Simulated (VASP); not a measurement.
## Run report: Os, geometry relaxation (part 3 of 4)

The same run, continued: Os (slab, 7 atoms in the cell); Kohn-Sham DFT of a periodic cell, PBE, VASP PAW PBE potentials, recommended, no spin polarisation (VASP 6.6.1); cutoff 520 eV, 15×15×1 k-mesh, Gaussian smearing of 0.1 eV. It belongs to a series of runs on one base structure; here: (0 0 1) slab, atoms relaxed.

Geometry of the input (Å; fractional positions):
```
2.7528  0.0000  0.0000
-1.3764  2.3840  0.0000
0.0000  0.0000  28.0529
Os 0.3333  0.6667  0.2674
Os 0.6667  0.3333  0.3449
Os 0.3333  0.6667  0.4225
Os 0.6667  0.3333  0.5000
Os 0.3333  0.6667  0.5775
Os 0.6667  0.3333  0.6551
Os 0.3333  0.6667  0.7326
```

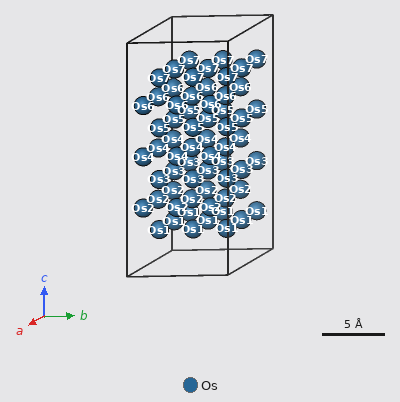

The geometry at step 4, counting from 0 (spheres-only view of the 3 × 3 repeat of the cell, with the vacuum cut short, seen slightly off an axis; atoms are numbered from 1 in the order of the input).

Parts of OUTCAR, continued:
```
 POSITION                                       TOTAL-FORCE (eV/Angst)
 -----------------------------------------------------------------------------------
     -0.00000      1.58935      7.56972         0.000000      0.000000     -0.030492
      1.37642      0.79467      9.66456        -0.000000      0.000000      0.038039
     -0.00000      1.58935     11.83458         0.000000      0.000000      0.010038
      1.37642      0.79467     14.02645         0.000000     -0.000000      0.000000
     -0.00000      1.58935     16.21832        -0.000000      0.000000     -0.010038
      1.37642      0.79467     18.38834        -0.000000      0.000000     -0.038039
     -0.00000      1.58935     20.48317         0.000000      0.000000      0.030492
 -----------------------------------------------------------------------------------
    total drift:                               -0.000000      0.000000     -0.000000

  FREE ENERGIE OF THE ION-ELECTRON SYSTEM (eV)
  ---------------------------------------------------
  free  energy   TOTEN  =       -76.3254788326 eV

  energy  without entropy=      -76.3016302563  energy(sigma->0) =      -76.31355454

--------------------------------------- Ionic step       10  -------------------------------------------

 number of electron      55.9999998 magnetization

 dipolmoment           0.000000      0.000000      0.000000 electrons x Angstroem

------------------------ aborting loop because EDIFF is reached ----------------------------------------

  FORCE on cell =-STRESS in cart. coord.  units (eV):
  Direction    XX          YY          ZZ          XY          YZ          ZX
  --------------------------------------------------------------------------------------
  -------------------------------------------------------------------------------------
  Total       -4.3468469     -4.3468469     -0.1494764     -0.0000000      0.0000000      0.0000000
  in kB      -37.8283554    -37.8283554     -1.3008157     -0.0000000      0.0000000      0.0000000
  external PRESSURE =     -25.6525088 kB  Pullay stress =       0.0000000 kB

 VOLUME and BASIS-vectors are now :
 -----------------------------------------------------------------------------
  energy-cutoff  :      520.00
  volume of cell :      184.11
      direct lattice vectors                 reciprocal lattice vectors
     2.752831057  0.000000000  0.000000000     0.363262394  0.209729641  0.000000000
    -1.376415528  2.384021628  0.000000000     0.000000000  0.419459282  0.000000000
     0.000000000  0.000000000 28.052896898     0.000000000  0.000000000  0.035646942

 POSITION                                       TOTAL-FORCE (eV/Angst)
 -----------------------------------------------------------------------------------
     -0.00000      1.58935      7.56872        -0.000000      0.000000      0.049465
      1.37642      0.79467      9.66981        -0.000000      0.000000     -0.072242
     -0.00000      1.58935     11.83660         0.000000     -0.000000      0.004964
      1.37642      0.79467     14.02645         0.000000     -0.000000     -0.000000
     -0.00000      1.58935     16.21630         0.000000     -0.000000     -0.004964
      1.37642      0.79467     18.38308        -0.000000     -0.000000      0.072242
     -0.00000      1.58935     20.48418        -0.000000      0.000000     -0.049465
 -----------------------------------------------------------------------------------
    total drift:                               -0.000000      0.000000     -0.000000

  FREE ENERGIE OF THE ION-ELECTRON SYSTEM (eV)
  ---------------------------------------------------
  free  energy   TOTEN  =       -76.3253026124 eV

  energy  without entropy=      -76.3014076998  energy(sigma->0) =      -76.31335516

--------------------------------------- Ionic step       11  -------------------------------------------

 number of electron      55.9999998 magnetization

 dipolmoment           0.000000      0.000000     -0.000000 electrons x Angstroem

 Free energy of the ion-electron system (eV)
  ---------------------------------------------------
  ext. energy  EPLUGINS =         0.00000000
  ---------------------------------------------------
  free energy    TOTEN  =       -76.32556804 eV

  energy without entropy =      -76.30169096  energy(sigma->0) =      -76.31362950

 E-fermi :   2.5920     XC(G=0):  -8.2770

 val. band max:        2.5700311273   @ k =   0.2000   0.2000   0.0000
 cond. band min:       2.5930414969   @ k =   0.4000   0.1333   0.0000
 fundamental gap:      0.0230103696
 Fermi energy:         2.5920440616

 k-point     1 :       0.0000    0.0000    0.0000
  band No.  band energies     occupation
      1      -8.0302      2.00000
      2      -7.4979      2.00000
      3      -6.5400      2.00000
      4      -5.5593      2.00000
      5      -5.0555      2.00000
      6      -4.9065      2.00000
      7      -4.9061      2.00000
      8      -0.8053      2.00000
      9      -0.7640      2.00000
     10      -0.7640      2.00000
     11      -0.7101      2.00000
     12      -0.7101      2.00000
     13      -0.7020      2.00000
     14      -0.5870      2.00000
     15      -0.5870      2.00000
     16      -0.4366      2.00000
     17      -0.4366      2.00000
     18      -0.3252      2.00000
     19      -0.1991      2.00000
     20      -0.0390      2.00000
     21      -0.0390      2.00000
     22       0.0742      2.00000
     23       0.2106      2.00000
     24       0.2106      2.00000
     25       0.3768      2.00000
     26       0.3768      2.00000
     27       1.0671      2.00000
     28       1.3456      2.00000
     29       1.3456      2.00000
     30       1.9277      2.00000
     31       1.9277      2.00000
     32       2.5623      1.32607
     33       2.7226      0.06488

 k-point     2 :       0.0667    0.0000    0.0000
  band No.  band energies     occupation
      1      -7.8562      2.00000
      2      -7.3287      2.00000
      3      -6.3760      2.00000
      4      -5.3917      2.00000
      5      -4.8929      2.00000
      6      -4.7387      2.00000
      7      -4.7331      2.00000
      8      -1.0838      2.00000
      9      -1.0489      2.00000
     10      -0.9159      2.00000
     11      -0.8131      2.00000
     12      -0.6561      2.00000
     13      -0.6366      2.00000
     14      -0.6150      2.00000
     15      -0.5812      2.00000
     16      -0.4704      2.00000
     17      -0.4627      2.00000
     18      -0.3172      2.00000
     19      -0.1756      2.00000
     20       0.0107      2.00000
     21       0.0185      2.00000
     22       0.0842      2.00000
     23       0.2627      2.00000
     24       0.3093      2.00000
     25       0.3299      2.00000
     26       0.5123      2.00000
     27       0.9675      2.00000
     28       1.2507      2.00000
     29       1.2772      2.00000
     30       1.7835      2.00000
     31       1.8781      2.00000
     32       2.2571      2.00000
     33       2.2733      1.99999

 k-point     3 :       0.1333   -0.0000    0.0000
  band No.  band energies     occupation
      1      -7.3564      2.00000
      2      -6.8489      2.00000
      3      -5.9214      2.00000
      4      -4.9349      2.00000
      5      -4.4536      2.00000
      6      -4.2806      2.00000
      7      -4.2536      2.00000
      8      -1.6196      2.00000
      9      -1.5454      2.00000
     10      -1.3192      2.00000
     11      -1.2625      2.00000
     12      -1.0938      2.00000
     13      -0.8746      2.00000
     14      -0.7247      2.00000
     15      -0.3697      2.00000
     16      -0.2862      2.00000
     17      -0.2373      2.00000
     18      -0.2211      2.00000
     19      -0.1838      2.00000
     20      -0.1248      2.00000
     21      -0.0027      2.00000
     22       0.3009      2.00000
     23       0.4397      2.00000
     24       0.4937      2.00000
     25       0.5081      2.00000
     26       0.5997      2.00000
     27       0.9027      2.00000
     28       1.0225      2.00000
     29       1.2583      2.00000
     30       1.3210      2.00000
     31       1.8065      2.00000
     32       1.8334      2.00000
     33       2.2319      2.00000

 k-point     4 :       0.2000    0.0000    0.0000
  band No.  band energies     occupation
      1      -6.6061      2.00000
      2      -6.1539      2.00000
      3      -5.3104      2.00000
      4      -4.3737      2.00000
      5      -3.9323      2.00000
      6      -3.7264      2.00000
      7      -3.6482      2.00000
      8      -2.2039      2.00000
      9      -1.9306      2.00000
     10      -1.7931      2.00000
     11      -1.6615      2.00000
     12      -1.4723      2.00000
     13      -1.4519      2.00000
     14      -0.8792      2.00000
     15      -0.7872      2.00000
     16      -0.5763      2.00000
     17      -0.3474      2.00000
     18       0.0390      2.00000
     19       0.0951      2.00000
     20       0.1794      2.00000
     21       0.1994      2.00000
     22       0.3757      2.00000
     23       0.3949      2.00000
     24       0.5068      2.00000
     25       0.7070      2.00000
     26       0.8001      2.00000
     27       1.0321      2.00000
     28       1.3627      2.00000
     29       1.5032      2.00000
     30       1.6775      2.00000
     31       1.8650      2.00000
     32       2.0756      2.00000
     33       2.4243      1.98230

 k-point     5 :       0.2667   -0.0000    0.0000
  band No.  band energies     occupation
      1      -5.7589      2.00000
      2      -5.4422      2.00000
      3      -4.8125      2.00000
      4      -4.0834      2.00000
      5      -3.7264      2.00000
      6      -3.4915      2.00000
      7      -3.4000      2.00000
      8      -2.5704      2.00000
      9      -2.4021      2.00000
     10      -2.0736      2.00000
     11      -1.8220      2.00000
     12      -1.7536      2.00000
     13      -1.6469      2.00000
     14      -0.8792      2.00000
     15      -0.7630      2.00000
     16      -0.6162      2.00000
     17      -0.1755      2.00000
     18      -0.1560      2.00000
     19       0.0069      2.00000
     20       0.2232      2.00000
     21       0.2855      2.00000
     22       0.3711      2.00000
     23       0.4757      2.00000
     24       0.6068      2.00000
     25       0.9808      2.00000
     26       1.4996      2.00000
     27       1.8821      2.00000
     28       2.0369      2.00000
     29       2.2625      2.00000
     30       2.2638      2.00000
     31       2.3875      1.99619
     32       2.7389      0.03782
     33       2.7628      0.01577

 [... the levels of 18 k-points are left out ...]

 k-point    24 :       0.4000    0.2000    0.0000
  band No.  band energies     occupation
      1      -4.0725      2.00000
      2      -4.0557      2.00000
      3      -3.8101      2.00000
      4      -3.6910      2.00000
      5      -3.3289      2.00000
      6      -3.2130      2.00000
      7      -2.9801      2.00000
      8      -2.9561      2.00000
      9      -2.5298      2.00000
     10      -2.2103      2.00000
     11      -2.1689      2.00000
     12      -1.9128      2.00000
     13      -1.4947      2.00000
     14      -1.3396      2.00000
     15      -1.1820      2.00000
     16      -1.0552      2.00000
     17      -0.2777      2.00000
     18      -0.1752      2.00000
     19       0.0773      2.00000
     20       0.1731      2.00000
     21       0.9875      2.00000
     22       1.1029      2.00000
     23       1.1105      2.00000
     24       1.2121      2.00000
     25       1.5916      2.00000
     26       2.3141      1.99992
     27       3.3571      0.00000
     28       3.6288      0.00000
     29       3.6797      0.00000
     30       3.9211      0.00000
     31       4.1334      0.00000
     32       4.3206      0.00000
     33       4.5117      0.00000

 [... further k-points ...]

------------------------ aborting loop because EDIFF is reached ----------------------------------------

 vacuum level on the upper side and lower side of the slab       (xc-potential included)        -0.063        -0.063

  FORCE on cell =-STRESS in cart. coord.  units (eV):
  Direction    XX          YY          ZZ          XY          YZ          ZX
  --------------------------------------------------------------------------------------
  -------------------------------------------------------------------------------------
  Total       -4.3150944     -4.3150944     -0.0603714     -0.0000000      0.0000000     -0.0000000
  in kB      -37.5520296    -37.5520296     -0.5253806     -0.0000000      0.0000000     -0.0000000
  external PRESSURE =     -25.2098133 kB  Pullay stress =       0.0000000 kB

 VOLUME and BASIS-vectors are now :
 -----------------------------------------------------------------------------
  energy-cutoff  :      520.00
  volume of cell :      184.11
      direct lattice vectors                 reciprocal lattice vectors
     2.752831057  0.000000000  0.000000000     0.363262394  0.209729641  0.000000000
    -1.376415528  2.384021628  0.000000000     0.000000000  0.419459282  0.000000000
     0.000000000  0.000000000 28.052896898     0.000000000  0.000000000  0.035646942

 POSITION                                       TOTAL-FORCE (eV/Angst)
 -----------------------------------------------------------------------------------
     -0.00000      1.58935      7.56936         0.000000     -0.000000     -0.001022
      1.37642      0.79467      9.66648        -0.000000      0.000000     -0.002240
     -0.00000      1.58935     11.83532         0.000000     -0.000000      0.008853
      1.37642      0.79467     14.02645         0.000000     -0.000000      0.000000
     -0.00000      1.58935     16.21758         0.000000     -0.000000     -0.008853
      1.37642      0.79467     18.38641        -0.000000      0.000000      0.002240
     -0.00000      1.58935     20.48354         0.000000     -0.000000      0.001022
 -----------------------------------------------------------------------------------
    total drift:                               -0.000000      0.000000     -0.000000

  FREE ENERGIE OF THE ION-ELECTRON SYSTEM (eV)
  ---------------------------------------------------
  free  energy   TOTEN  =       -76.3255680447 eV

  energy  without entropy=      -76.3016909607  energy(sigma->0) =      -76.31362950

 reached required accuracy - stopping structural energy minimisation

 vacuum level on the upper side and lower side of the slab         7.890         7.890
```

CONTCAR:
```
Os
   1.00000000000000
     2.7528310568999999    0.0000000000000000    0.0000000000000000
    -1.3764155283999999    2.3840216276000001    0.0000000000000000
     0.0000000000000000    0.0000000000000000   28.0528968982000002
  Os
     7
Direct
     0.3333333332999970    0.6666666667000030    0.2698244251223496
     0.6666666667000030    0.3333333332999970    0.3445806131180585
     0.3333333332999970    0.6666666667000030    0.4218928096242622
     0.6666666667000030    0.3333333332999970    0.5000000000000000
     0.3333333332999970    0.6666666667000030    0.5781071903757377
     0.6666666667000030    0.3333333332999970    0.6554193868819416
     0.3333333332999970    0.6666666667000030    0.7301755748776505

  0.00000000E+00  0.00000000E+00  0.00000000E+00
  0.00000000E+00  0.00000000E+00  0.00000000E+00
  0.00000000E+00  0.00000000E+00  0.00000000E+00
  0.00000000E+00  0.00000000E+00  0.00000000E+00
  0.00000000E+00  0.00000000E+00  0.00000000E+00
  0.00000000E+00  0.00000000E+00  0.00000000E+00
  0.00000000E+00  0.00000000E+00  0.00000000E+00
```

Trajectory as extended XYZ (Å, eV, eV/Å), 11 frames, from step=0 to step=10:
```
7
Lattice="2.7528 0.0000 0.0000 -1.3764 2.3840 0.0000 0.0000 0.0000 28.0529" Properties=species:S:1:pos:R:3:forces:R:3 step=0 energy=-76.24243
Os    0.0000    1.5893    7.5000    0.0000   0.0000   0.9601
Os    1.3764    0.7947    9.6755    0.0000   0.0000  -0.7653
Os    0.0000    1.5893   11.8510    0.0000   0.0000  -0.3580
Os    1.3764    0.7947   14.0264    0.0000   0.0000   0.0000
Os    0.0000    1.5893   16.2019    0.0000   0.0000   0.3580
Os    1.3764    0.7947   18.3774    0.0000   0.0000   0.7653
Os    0.0000    1.5893   20.5529    0.0000   0.0000  -0.9601
7
Lattice="2.7528 0.0000 0.0000 -1.3764 2.3840 0.0000 0.0000 0.0000 28.0529" Properties=species:S:1:pos:R:3:forces:R:3 step=1 energy=-76.31828
Os    0.0000    1.5893    7.5463    0.0000   0.0000  -0.0158
Os    1.3764    0.7947    9.6386    0.0000   0.0000   0.2818
Os    0.0000    1.5893   11.8337    0.0000   0.0000  -0.1823
Os    1.3764    0.7947   14.0264    0.0000   0.0000   0.0000
Os    0.0000    1.5893   16.2192    0.0000   0.0000   0.1823
Os    1.3764    0.7947   18.4143    0.0000   0.0000  -0.2818
Os    0.0000    1.5893   20.5066    0.0000   0.0000   0.0158
7
Lattice="2.7528 0.0000 0.0000 -1.3764 2.3840 0.0000 0.0000 0.0000 28.0529" Properties=species:S:1:pos:R:3:forces:R:3 step=2 energy=-76.31892
Os    0.0000    1.5893    7.5426    0.0000   0.0000   0.0758
Os    1.3764    0.7947    9.6415    0.0000   0.0000   0.1850
Os    0.0000    1.5893   11.8351    0.0000   0.0000  -0.1969
Os    1.3764    0.7947   14.0264    0.0000   0.0000   0.0000
Os    0.0000    1.5893   16.2178    0.0000   0.0000   0.1969
Os    1.3764    0.7947   18.4114    0.0000   0.0000  -0.1850
Os    0.0000    1.5893   20.5103    0.0000   0.0000  -0.0758
7
Lattice="2.7528 0.0000 0.0000 -1.3764 2.3840 0.0000 0.0000 0.0000 28.0529" Properties=species:S:1:pos:R:3:forces:R:3 step=3 energy=-76.32305
Os    0.0000    1.5893    7.5484    0.0000   0.0000   0.0582
Os    1.3764    0.7947    9.6486    0.0000   0.0000   0.0492
Os    0.0000    1.5893   11.8249    0.0000   0.0000   0.0347
Os    1.3764    0.7947   14.0264    0.0000   0.0000   0.0000
Os    0.0000    1.5893   16.2280    0.0000   0.0000  -0.0347
Os    1.3764    0.7947   18.4043    0.0000   0.0000  -0.0492
Os    0.0000    1.5893   20.5045    0.0000   0.0000  -0.0582
7
Lattice="2.7528 0.0000 0.0000 -1.3764 2.3840 0.0000 0.0000 0.0000 28.0529" Properties=species:S:1:pos:R:3:forces:R:3 step=4 energy=-76.32309
Os    0.0000    1.5893    7.5489    0.0000   0.0000   0.0576
Os    1.3764    0.7947    9.6492    0.0000   0.0000   0.0369
Os    0.0000    1.5893   11.8240    0.0000   0.0000   0.0552
Os    1.3764    0.7947   14.0264    0.0000   0.0000   0.0000
Os    0.0000    1.5893   16.2289    0.0000   0.0000  -0.0552
Os    1.3764    0.7947   18.4037    0.0000   0.0000  -0.0369
Os    0.0000    1.5893   20.5040    0.0000   0.0000  -0.0576
7
Lattice="2.7528 0.0000 0.0000 -1.3764 2.3840 0.0000 0.0000 0.0000 28.0529" Properties=species:S:1:pos:R:3:forces:R:3 step=5 energy=-76.32378
Os    0.0000    1.5893    7.5522    0.0000   0.0000   0.0423
Os    1.3764    0.7947    9.6517    0.0000   0.0000   0.0358
Os    0.0000    1.5893   11.8257    0.0000   0.0000   0.0472
Os    1.3764    0.7947   14.0264    0.0000   0.0000   0.0000
Os    0.0000    1.5893   16.2272    0.0000   0.0000  -0.0472
Os    1.3764    0.7947   18.4012    0.0000   0.0000  -0.0358
Os    0.0000    1.5893   20.5006    0.0000   0.0000  -0.0423
7
Lattice="2.7528 0.0000 0.0000 -1.3764 2.3840 0.0000 0.0000 0.0000 28.0529" Properties=species:S:1:pos:R:3:forces:R:3 step=6 energy=-76.32484
Os    0.0000    1.5893    7.5591    0.0000   0.0000   0.0132
Os    1.3764    0.7947    9.6567    0.0000   0.0000   0.0365
Os    0.0000    1.5893   11.8292    0.0000   0.0000   0.0324
Os    1.3764    0.7947   14.0264    0.0000   0.0000   0.0000
Os    0.0000    1.5893   16.2237    0.0000   0.0000  -0.0324
Os    1.3764    0.7947   18.3962    0.0000   0.0000  -0.0365
Os    0.0000    1.5893   20.4938    0.0000   0.0000  -0.0132
7
Lattice="2.7528 0.0000 0.0000 -1.3764 2.3840 0.0000 0.0000 0.0000 28.0529" Properties=species:S:1:pos:R:3:forces:R:3 step=7 energy=-76.32543
Os    0.0000    1.5893    7.5729    0.0000   0.0000  -0.0449
Os    1.3764    0.7947    9.6669    0.0000   0.0000   0.0370
Os    0.0000    1.5893   11.8362    0.0000   0.0000   0.0017
Os    1.3764    0.7947   14.0264    0.0000   0.0000   0.0000
Os    0.0000    1.5893   16.2167    0.0000   0.0000  -0.0017
Os    1.3764    0.7947   18.3860    0.0000   0.0000  -0.0370
Os    0.0000    1.5893   20.4800    0.0000   0.0000   0.0449
```

(Continued in part 4 of 4.)

The PBE relaxation behind this (7 atoms in its input) took 15 min of wall time on one MPI rank of Intel Xeon 6975P-C (Granite Rapids). Launch command: `mpirun -np 1 vasp_std > vasp.out`. The host was shared with other jobs, which can slow a run.

Checking the settings:

There is a warning in the output of the VASP run above:

```
Your highest band is occupied at some k-points! Unless you are
performing a calculation for an insulator or semiconductor, without
unoccupied bands, you have included TOO FEW BANDS!! Please increase
the parameter NBANDS in file INCAR to ensure that the highest band
is unoccupied at all k-points. It is always recommended to include
a few unoccupied bands to accelerate the convergence of
molecular-dynamics runs (even for insulators or semiconductors),
since the presence of unoccupied bands improves wavefunction
prediction and helps to suppress 'band-crossings'.
```

With 33 bands the highest one wasn't always empty. A run without an empty band can't tell whether further states should be occupied, and if they should, its results are off.

The run was repeated with this line in the INCAR, and nothing else changed:

```
NBANDS = 47
```

The warning no longer appears.

|  | first run | second run |
| --- | --- | --- |
| energy per atom, σ → 0 (eV) | -10.9019 | -10.9022 |
| pressure (GPa) | -2.52 | -2.47 |

Here the values hardly move, which could only be known by checking.

Both runs used VASP 6.6.1, the later one in a build with local bug fixes. The second took 22 min on one core of an Intel Xeon Platinum 8259CL, on a shared host.
